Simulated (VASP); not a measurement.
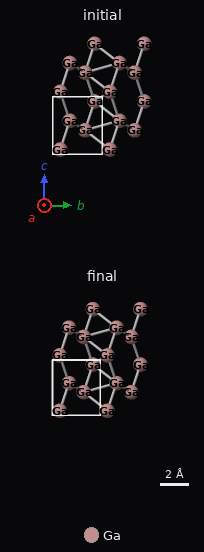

The structure of crystalline Ga (set up in Cmce) before (top) and after (bottom) a relaxation, at one scale.

Style: ball-and-stick. Shown: the cell of the calculation, repeated 1 × 2 × 2 with one cell outlined, along the a axis.

The run lets cell and atoms move.

Method: Kohn-Sham DFT of a periodic cell, PBE, VASP PAW PBE potentials, recommended in VASP.

Input file:
```
ALGO = Normal
EDIFF = 1E-7
EDIFFG = -0.002
ENCUT = 200
GGA = PE
IBRION = 2
ISIF = 3
ISMEAR = 0
LASPH = True
LCHARG = False
LREAL = False
LWAVE = False
NELM = 60
NSW = 80
PREC = Accurate
SIGMA = 0.1
```

Run as
```bash
cat potpaw_PBE.64/Ga_d/POTCAR > POTCAR
mpirun -np 1 vasp_std > vasp.out
```

Question: What changed between the two?

Answer: No atom moves by more than 0.005 Å relative to the cell. The drawn cell changes as follows: a = b 4.154 → 3.998 Å (−3.8 %), c 4.212 → 4.042 Å (−4.0 %), γ 119.4° → 119.9°; the volume changes by −11.5 %. Among the contacts that change: Ga–Ga 2.601 → 2.493 Å, Ga–Ga 2.523 → 2.416 Å, Ga–Ga 2.324 → 2.236 Å. The space group stays Cmce (No. 64). Over 30 geometry steps the energy falls by 342 meV per atom. The largest force component goes from 0.12 to 0.0009 eV/Å. Pressure: −59.37 GPa at the start and 0.00 GPa at the end. At step 1 the optimiser overshot: the energy rose above the start, and the next steps came back. The volume changes by over a tenth within one run on a fixed set of plane waves, so the end point should be relaxed again from the new cell.

Cost: the PBE cell relaxation behind this (4 atoms in its input) took 20 min of wall time on one MPI rank of AMD EPYC 7R13 (Zen 3). The host was shared, so the time is rough.

A second look at the settings:

A setting needs another look in the VASP run above. ENCUT = 200 eV lies below the default cutoff (ENMAX) of the Ga_d potential. An incomplete basis shows most in the stress, where it acts as a false pressure (Pulay stress), and so also in a relaxed cell. The usual choice for stresses is about 1.3 times the largest ENMAX.

The run was repeated with this line in the INCAR, all else as before:

```
ENCUT = 380
```

|  | first run | second run |
| --- | --- | --- |
| relaxed volume per atom (Å³) | 14.00 | 20.34 |
| relaxed length of the first cell vector (Å) | 3.998 | 4.498 |
| relaxed length of the third cell vector (Å) | 4.042 | 4.590 |

With the change the relaxed volume per atom grows by 6.34 Å³ (45 %). As far as this setting goes, the second run's values are the better ones. But the second run ends far from its input cell, whose plane waves it kept, so it should be relaxed again from there. The other settings and the input cell are as before, and weren't tested. The table's cell vectors are those of the input file, which needn't be the axes named or drawn above.

Both runs used VASP 6.6.1, the later one in a build with local bug fixes that don't change this comparison. The second took 35 min on one core of an Intel Xeon Platinum 8375C, on a shared host.
